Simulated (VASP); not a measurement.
## GaN: geometry relaxation (part 3 of 3)

The same run, continued: GaN (4 atoms in the cell); Kohn-Sham DFT of a periodic cell, PBE, VASP PAW PBE potentials, recommended, no spin polarisation (VASP 6.6.1); cutoff 350 eV, 12×12×6 k-mesh, Gaussian smearing of 0.02 eV. The structure derives from an entry of the Crystallography Open Database.

Geometry of the input (Å; fractional positions):
```
3.1800  0.0000  0.0000
-1.5900  2.7540  0.0000
0.0000  0.0000  5.1660
Ga 0.3333  0.6667  0.0000
Ga 0.6667  0.3333  0.5000
N  0.3333  0.6667  0.3750
N  0.6667  0.3333  0.8750
```

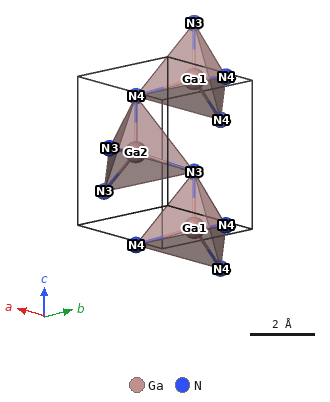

Figure 1. The geometry at step 7, counting from 0 (polyhedral view of the cell of the calculation, seen at an oblique angle; polyhedra are completed across the faces of the cell; atoms are numbered from 1 in the order of the input).

Parts of OUTCAR, continued
```
  FORCE on cell =-STRESS in cart. coord.  units (eV):
  Direction    XX          YY          ZZ          XY          YZ          ZX
  --------------------------------------------------------------------------------------
  -------------------------------------------------------------------------------------
  Total       -0.0045663     -0.0045663      0.0181752      0.0000000      0.0000000     -0.0000000
  in kB       -0.1628431     -0.1628431      0.6481555      0.0000000      0.0000000     -0.0000000
  external PRESSURE =       0.1074897 kB  Pullay stress =       0.0000000 kB

 VOLUME and BASIS-vectors are now :
 -----------------------------------------------------------------------------
  energy-cutoff  :      350.00
  volume of cell :       44.93
      direct lattice vectors                 reciprocal lattice vectors
     3.169980473 -0.000000000 -0.000000000     0.315459356  0.182130545  0.000000000
    -1.584990236  2.745283615  0.000000000     0.000000000  0.364261089 -0.000000000
    -0.000000000  0.000000000  5.162566546     0.000000000 -0.000000000  0.193702104

 POSITION                                       TOTAL-FORCE (eV/Angst)
 -----------------------------------------------------------------------------------
     -0.00000      1.83019      5.15846         0.000000     -0.000000     -0.003050
      1.58499      0.91509      2.57717         0.000000      0.000000     -0.003050
     -0.00000      1.83019      1.94007        -0.000000     -0.000000      0.003050
      1.58499      0.91509      4.52135        -0.000000      0.000000      0.003050
 -----------------------------------------------------------------------------------
    total drift:                               -0.000009      0.000008     -0.003779

  FREE ENERGIE OF THE ION-ELECTRON SYSTEM (eV)
  ---------------------------------------------------
  free  energy   TOTEN  =       -24.2596851774 eV

  energy  without entropy=      -24.2596851774  energy(sigma->0) =      -24.25968518

--------------------------------------- Ionic step       15  -------------------------------------------

 number of electron      35.9999966 magnetization

 Free energy of the ion-electron system (eV)
  ---------------------------------------------------
  ext. energy  EPLUGINS =         0.00000000
  ---------------------------------------------------
  free energy    TOTEN  =       -24.25968668 eV

  energy without entropy =      -24.25968668  energy(sigma->0) =      -24.25968668

 E-fermi :   5.6208     XC(G=0): -11.7620

 val. band max:        5.5128665832   @ k =   0.0000   0.0000   0.0000
 cond. band min:       7.5036874300   @ k =   0.0000   0.0000   0.0000
 fundamental gap:      1.9908208468
 Fermi energy:         5.6208151166

 k-point     1 :       0.0000    0.0000    0.0000
  band No.  band energies     occupation
      1     -10.6491      2.00000
      2      -9.6613      2.00000
      3      -7.9302      2.00000
      4      -7.9143      2.00000
      5      -7.9143      2.00000
      6      -7.8493      2.00000
      7      -7.8493      2.00000
      8      -7.6448      2.00000
      9      -7.6448      2.00000
     10      -7.5425      2.00000
     11      -7.5425      2.00000
     12      -6.3349      2.00000
     13      -1.6665      2.00000
     14       4.4468      2.00000
     15       4.4468      2.00000
     16       5.4829      2.00000
     17       5.5129      2.00000
     18       5.5129      2.00000
     19       7.5037      0.00000
     20       9.8594      0.00000
     21      14.8213      0.00000
     22      15.4992      0.00000

 k-point     2 :       0.0833    0.0000    0.0000
  band No.  band energies     occupation
      1     -10.5782      2.00000
      2      -9.6415      2.00000
      3      -7.9238      2.00000
      4      -7.9036      2.00000
      5      -7.8924      2.00000
      6      -7.8412      2.00000
      7      -7.8348      2.00000
      8      -7.6509      2.00000
      9      -7.6456      2.00000
     10      -7.5550      2.00000
     11      -7.5406      2.00000
     12      -6.2864      2.00000
     13      -1.5623      2.00000
     14       3.9371      2.00000
     15       4.3083      2.00000
     16       4.8925      2.00000
     17       5.4142      2.00000
     18       5.4513      2.00000
     19       8.0794      0.00000
     20      10.3041      0.00000
     21      14.6347      0.00000
     22      15.0094      0.00000

 k-point     3 :       0.1667   -0.0000    0.0000
  band No.  band energies     occupation
      1     -10.3841      2.00000
      2      -9.5933      2.00000
      3      -7.8985      2.00000
      4      -7.8777      2.00000
      5      -7.8353      2.00000
      6      -7.8033      2.00000
      7      -7.7953      2.00000
      8      -7.6677      2.00000
      9      -7.6436      2.00000
     10      -7.5820      2.00000
     11      -7.5362      2.00000
     12      -6.1509      2.00000
     13      -1.2695      2.00000
     14       2.7562      2.00000
     15       3.7836      2.00000
     16       3.9397      2.00000
     17       5.1855      2.00000
     18       5.2710      2.00000
     19       9.0265      0.00000
     20      11.1559      0.00000
     21      13.7567      0.00000
     22      14.5415      0.00000

 k-point     4 :       0.2500   -0.0000    0.0000
  band No.  band energies     occupation
      1     -10.1234      2.00000
      2      -9.5396      2.00000
      3      -7.8722      2.00000
      4      -7.8520      2.00000
      5      -7.7858      2.00000
      6      -7.7419      2.00000
      7      -7.6882      2.00000
      8      -7.6766      2.00000
      9      -7.6286      2.00000
     10      -7.5682      2.00000
     11      -7.5307      2.00000
     12      -5.9590      2.00000
     13      -0.8327      2.00000
     14       1.4538      2.00000
     15       2.6198      2.00000
     16       3.4870      2.00000
     17       4.7915      2.00000
     18       4.9997      2.00000
     19       9.8801      0.00000
     20      11.5436      0.00000
     21      12.9696      0.00000
     22      14.1557      0.00000

 k-point     5 :       0.3333    0.0000    0.0000
  band No.  band energies     occupation
      1      -9.8813      2.00000
      2      -9.4999      2.00000
      3      -7.8593      2.00000
      4      -7.8387      2.00000
      5      -7.7537      2.00000
      6      -7.6898      2.00000
      7      -7.6870      2.00000
      8      -7.6545      2.00000
      9      -7.5973      2.00000
     10      -7.5241      2.00000
     11      -7.2694      2.00000
     12      -5.7856      2.00000
     13      -0.5171      2.00000
     14       0.5358      2.00000
     15       1.5688      2.00000
     16       3.0858      2.00000
     17       4.2275      2.00000
     18       4.7448      2.00000
     19      10.4577      0.00000
     20      11.3364      0.00000
     21      12.2921      0.00000
     22      14.0799      0.00000

 [... the levels of 18 k-points are left out ...]

 k-point    24 :       0.3333    0.0000    0.1667
  band No.  band energies     occupation
      1      -9.8381      2.00000
      2      -9.5072      2.00000
      3      -7.8641      2.00000
      4      -7.8282      2.00000
      5      -7.7705      2.00000
      6      -7.6985      2.00000
      7      -7.6928      2.00000
      8      -7.6399      2.00000
      9      -7.5939      2.00000
     10      -7.5308      2.00000
     11      -7.2201      2.00000
     12      -5.9614      2.00000
     13      -0.5445      2.00000
     14       0.8269      2.00000
     15       1.4856      2.00000
     16       3.1844      2.00000
     17       4.3249      2.00000
     18       4.6136      2.00000
     19      10.1516      0.00000
     20      11.3382      0.00000
     21      12.6271      0.00000
     22      13.9043      0.00000

 [... further k-points ...]

------------------------ aborting loop because EDIFF is reached ----------------------------------------

  FORCE on cell =-STRESS in cart. coord.  units (eV):
  Direction    XX          YY          ZZ          XY          YZ          ZX
  --------------------------------------------------------------------------------------
  -------------------------------------------------------------------------------------
  Total        0.0045647      0.0045647      0.0035654      0.0000000      0.0000000      0.0000000
  in kB        0.1627907      0.1627907      0.1271520      0.0000000      0.0000000      0.0000000
  external PRESSURE =       0.1509111 kB  Pullay stress =       0.0000000 kB

 VOLUME and BASIS-vectors are now :
 -----------------------------------------------------------------------------
  energy-cutoff  :      350.00
  volume of cell :       44.93
      direct lattice vectors                 reciprocal lattice vectors
     3.169762130 -0.000000000 -0.000000000     0.315481086  0.182143090  0.000000000
    -1.584881065  2.745094524  0.000000000    -0.000000000  0.364286181 -0.000000000
    -0.000000000  0.000000000  5.163129708     0.000000000 -0.000000000  0.193680976

 POSITION                                       TOTAL-FORCE (eV/Angst)
 -----------------------------------------------------------------------------------
     -0.00000      1.83006      5.15899         0.000000     -0.000000      0.000039
      1.58488      0.91503      2.57742        -0.000000      0.000000      0.000039
     -0.00000      1.83006      1.94032        -0.000000      0.000000     -0.000039
      1.58488      0.91503      4.52188         0.000000     -0.000000     -0.000039
 -----------------------------------------------------------------------------------
    total drift:                               -0.000009      0.000008      0.000505

  FREE ENERGIE OF THE ION-ELECTRON SYSTEM (eV)
  ---------------------------------------------------
  free  energy   TOTEN  =       -24.2596866792 eV

  energy  without entropy=      -24.2596866792  energy(sigma->0) =      -24.25968668

 reached required accuracy - stopping structural energy minimisation
```

CONTCAR
```
GaN
   1.00000000000000
     3.1697621296682241   -0.0000000000000000   -0.0000000000000000
    -1.5848810648341121    2.7450945242510167    0.0000000000000000
    -0.0000000000000000    0.0000000000000000    5.1631297081965952
  Ga              N
     2     2
Direct
     0.3333333300000021    0.6666666699999979    0.9991978730707426
     0.6666666699999979    0.3333333300000021    0.4991978730707425
     0.3333333300000021    0.6666666699999979    0.3758021269292575
     0.6666666699999979    0.3333333300000021    0.8758021269292574

  0.00000000E+00  0.00000000E+00  0.00000000E+00
  0.00000000E+00  0.00000000E+00  0.00000000E+00
  0.00000000E+00  0.00000000E+00  0.00000000E+00
  0.00000000E+00  0.00000000E+00  0.00000000E+00
```

Trajectory as extended XYZ (Å, eV, eV/Å), 15 frames, from step=0 to step=14
```
4
Lattice="3.1800 0.0000 0.0000 -1.5900 2.7540 0.0000 0.0000 0.0000 5.1660" Properties=species:S:1:pos:R:3:forces:R:3 step=0 energy=-24.25646
Ga    0.0000    1.8360    0.0000    0.0000   0.0000  -0.1342
Ga    1.5900    0.9180    2.5830    0.0000   0.0000  -0.1342
N     0.0000    1.8360    1.9372    0.0000   0.0000   0.1342
N     1.5900    0.9180    4.5202    0.0000   0.0000   0.1342
4
Lattice="3.1550 0.0000 -0.0000 -1.5775 2.7323 0.0000 0.0000 0.0000 5.1640" Properties=species:S:1:pos:R:3:forces:R:3 step=1 energy=-24.25510
Ga    0.0000    1.8215    5.1575    0.0000   0.0000   0.1160
Ga    1.5775    0.9108    2.5755    0.0000   0.0000   0.1160
N     0.0000    1.8215    1.9430    0.0000   0.0000  -0.1160
N     1.5775    0.9108    4.5250    0.0000   0.0000  -0.1160
4
Lattice="3.1686 0.0000 -0.0000 -1.5843 2.7441 0.0000 0.0000 0.0000 5.1651" Properties=species:S:1:pos:R:3:forces:R:3 step=2 energy=-24.25963
Ga    0.0000    1.8294    5.1621    0.0000   0.0000  -0.0205
Ga    1.5843    0.9147    2.5796    0.0000   0.0000  -0.0205
N     0.0000    1.8294    1.9399    0.0000   0.0000   0.0205
N     1.5843    0.9147    4.5224    0.0000   0.0000   0.0205
4
Lattice="3.1688 0.0000 -0.0000 -1.5844 2.7442 0.0000 0.0000 0.0000 5.1651" Properties=species:S:1:pos:R:3:forces:R:3 step=3 energy=-24.25963
Ga    0.0000    1.8295    5.1622    0.0000   0.0000  -0.0229
Ga    1.5844    0.9147    2.5797    0.0000   0.0000  -0.0229
N     0.0000    1.8295    1.9398    0.0000   0.0000   0.0229
N     1.5844    0.9147    4.5224    0.0000   0.0000   0.0229
4
Lattice="3.1697 0.0000 -0.0000 -1.5849 2.7450 0.0000 0.0000 0.0000 5.1660" Properties=species:S:1:pos:R:3:forces:R:3 step=4 energy=-24.25967
Ga    0.0000    1.8300    5.1622    0.0000   0.0000  -0.0013
Ga    1.5849    0.9150    2.5792    0.0000   0.0000  -0.0013
N     0.0000    1.8300    1.9411    0.0000   0.0000   0.0013
N     1.5849    0.9150    4.5241    0.0000   0.0000   0.0013
4
Lattice="3.1696 0.0000 -0.0000 -1.5848 2.7450 0.0000 0.0000 0.0000 5.1659" Properties=species:S:1:pos:R:3:forces:R:3 step=5 energy=-24.25967
Ga    0.0000    1.8300    5.1622    0.0000   0.0000  -0.0045
Ga    1.5848    0.9150    2.5793    0.0000   0.0000  -0.0045
N     0.0000    1.8300    1.9409    0.0000   0.0000   0.0045
N     1.5848    0.9150    4.5239    0.0000   0.0000   0.0045
4
Lattice="3.1696 0.0000 -0.0000 -1.5848 2.7450 0.0000 0.0000 0.0000 5.1659" Properties=species:S:1:pos:R:3:forces:R:3 step=6 energy=-24.25967
Ga    0.0000    1.8300    5.1622    0.0000   0.0000  -0.0027
Ga    1.5848    0.9150    2.5792    0.0000   0.0000  -0.0027
N     0.0000    1.8300    1.9410    0.0000   0.0000   0.0027
N     1.5848    0.9150    4.5239    0.0000   0.0000   0.0027
4
Lattice="3.1696 0.0000 -0.0000 -1.5848 2.7450 0.0000 0.0000 0.0000 5.1659" Properties=species:S:1:pos:R:3:forces:R:3 step=7 energy=-24.25967
Ga    0.0000    1.8300    5.1622    0.0000   0.0000  -0.0043
Ga    1.5848    0.9150    2.5792    0.0000   0.0000  -0.0043
N     0.0000    1.8300    1.9409    0.0000   0.0000   0.0043
N     1.5848    0.9150    4.5239    0.0000   0.0000   0.0043
4
Lattice="3.1695 -0.0000 -0.0000 -1.5848 2.7449 0.0000 -0.0000 0.0000 5.1631" Properties=species:S:1:pos:R:3:forces:R:3 step=8 energy=-24.25968
Ga    0.0000    1.8299    5.1588    0.0000   0.0000   0.0056
Ga    1.5848    0.9150    2.5772    0.0000   0.0000   0.0056
N     0.0000    1.8299    1.9405    0.0000   0.0000  -0.0056
N     1.5848    0.9150    4.5220    0.0000   0.0000  -0.0056
4
Lattice="3.1696 -0.0000 -0.0000 -1.5848 2.7449 0.0000 -0.0000 0.0000 5.1638" Properties=species:S:1:pos:R:3:forces:R:3 step=9 energy=-24.25968
Ga    0.0000    1.8299    5.1597    0.0000   0.0000   0.0019
Ga    1.5848    0.9150    2.5778    0.0000   0.0000   0.0019
N     0.0000    1.8299    1.9406    0.0000   0.0000  -0.0019
N     1.5848    0.9150    4.5225    0.0000   0.0000  -0.0019
4
Lattice="3.1695 -0.0000 -0.0000 -1.5848 2.7449 0.0000 -0.0000 0.0000 5.1636" Properties=species:S:1:pos:R:3:forces:R:3 step=10 energy=-24.25968
Ga    0.0000    1.8299    5.1594    0.0000   0.0000   0.0043
Ga    1.5848    0.9150    2.5776    0.0000   0.0000   0.0043
N     0.0000    1.8299    1.9405    0.0000   0.0000  -0.0043
N     1.5848    0.9150    4.5224    0.0000   0.0000  -0.0043
4
Lattice="3.1695 -0.0000 -0.0000 -1.5848 2.7449 0.0000 -0.0000 0.0000 5.1637" Properties=species:S:1:pos:R:3:forces:R:3 step=11 energy=-24.25968
Ga    0.0000    1.8299    5.1596    0.0000   0.0000   0.0019
Ga    1.5848    0.9150    2.5777    0.0000   0.0000   0.0019
N     0.0000    1.8299    1.9406    0.0000   0.0000  -0.0019
N     1.5848    0.9150    4.5224    0.0000   0.0000  -0.0019
4
Lattice="3.1695 -0.0000 -0.0000 -1.5848 2.7449 0.0000 -0.0000 0.0000 5.1637" Properties=species:S:1:pos:R:3:forces:R:3 step=12 energy=-24.25968
Ga    0.0000    1.8299    5.1595    0.0000   0.0000   0.0033
Ga    1.5848    0.9150    2.5777    0.0000   0.0000   0.0033
N     0.0000    1.8299    1.9406    0.0000   0.0000  -0.0033
N     1.5848    0.9150    4.5224    0.0000   0.0000  -0.0033
4
Lattice="3.1700 -0.0000 -0.0000 -1.5850 2.7453 0.0000 -0.0000 0.0000 5.1626" Properties=species:S:1:pos:R:3:forces:R:3 step=13 energy=-24.25969
Ga    0.0000    1.8302    5.1585    0.0000   0.0000  -0.0031
Ga    1.5850    0.9151    2.5772    0.0000   0.0000  -0.0031
N     0.0000    1.8302    1.9401    0.0000   0.0000   0.0031
N     1.5850    0.9151    4.5214    0.0000   0.0000   0.0031
4
Lattice="3.1698 -0.0000 -0.0000 -1.5849 2.7451 0.0000 -0.0000 0.0000 5.1631" Properties=species:S:1:pos:R:3:forces:R:3 step=14 energy=-24.25969
Ga    0.0000    1.8301    5.1590    0.0000   0.0000   0.0000
Ga    1.5849    0.9150    2.5774    0.0000   0.0000   0.0000
N     0.0000    1.8301    1.9403    0.0000   0.0000   0.0000
N     1.5849    0.9150    4.5219    0.0000   0.0000   0.0000
```

Summary

| quantity | value |
| --- | --- |
| outcome | converged |
| space group (tolerance 0.01 Å) | P6₃mc (186) |
| electrons treated | 36 |
| free energy | −24.2597 eV |
| Fermi energy | 5.621 eV |
| gap on the k-point mesh | 1.99 eV |
| pressure | 0.02 GPa |
| final volume | 44.93 Å³ |
| largest force (length of the vector) at the end | under 0.001 eV/Å |
| final cell | a = 3.170 Å, b = 3.170 Å, c = 5.163 Å, α = 90.00°, β = 90.00°, γ = 120.00° |
| wall time | 4.5 min |
| peak memory | 0.16 GiB |

Hardware: one MPI rank of Intel Xeon Platinum 8259CL (Skylake/Cascade Lake). The host was shared with other jobs.

Checking the settings:

A setting needs another look in the VASP run above. ENCUT = 350 eV lies below the default cutoff (ENMAX) of the N potential. An incomplete basis shows most in the stress, where it acts as a false pressure (Pulay stress), and so also in a relaxed cell. The usual choice for stresses is about 1.3 times the largest ENMAX.

So the calculation was run again with this line in the INCAR, all else as before:

```
ENCUT = 520
```

|  | first run | second run |
| --- | --- | --- |
| relaxed volume per atom (Å³) | 11.23 | 11.76 |
| relaxed length of the first cell vector (Å) | 3.170 | 3.219 |
| relaxed length of the third cell vector (Å) | 5.163 | 5.244 |
| gap on the k mesh (eV) | 1.99 | 1.71 |

With the change the relaxed volume per atom grows by 0.53 Å³ (4.7 %) and the gap falls by 0.28 eV. As far as this setting goes, the second run's values are the better ones. The other settings and the input cell are as before, and weren't tested.

Both runs used VASP 6.6.1, the later one in a build with local bug fixes that don't change this comparison. The second took 5.6 min on one core of an Intel Xeon Platinum 8259CL, on a shared host.

Launch command:

```sh
cat potpaw_PBE.64/Ga_d/POTCAR potpaw_PBE.64/N/POTCAR > POTCAR
mpirun -np 1 vasp_std > vasp.out
```
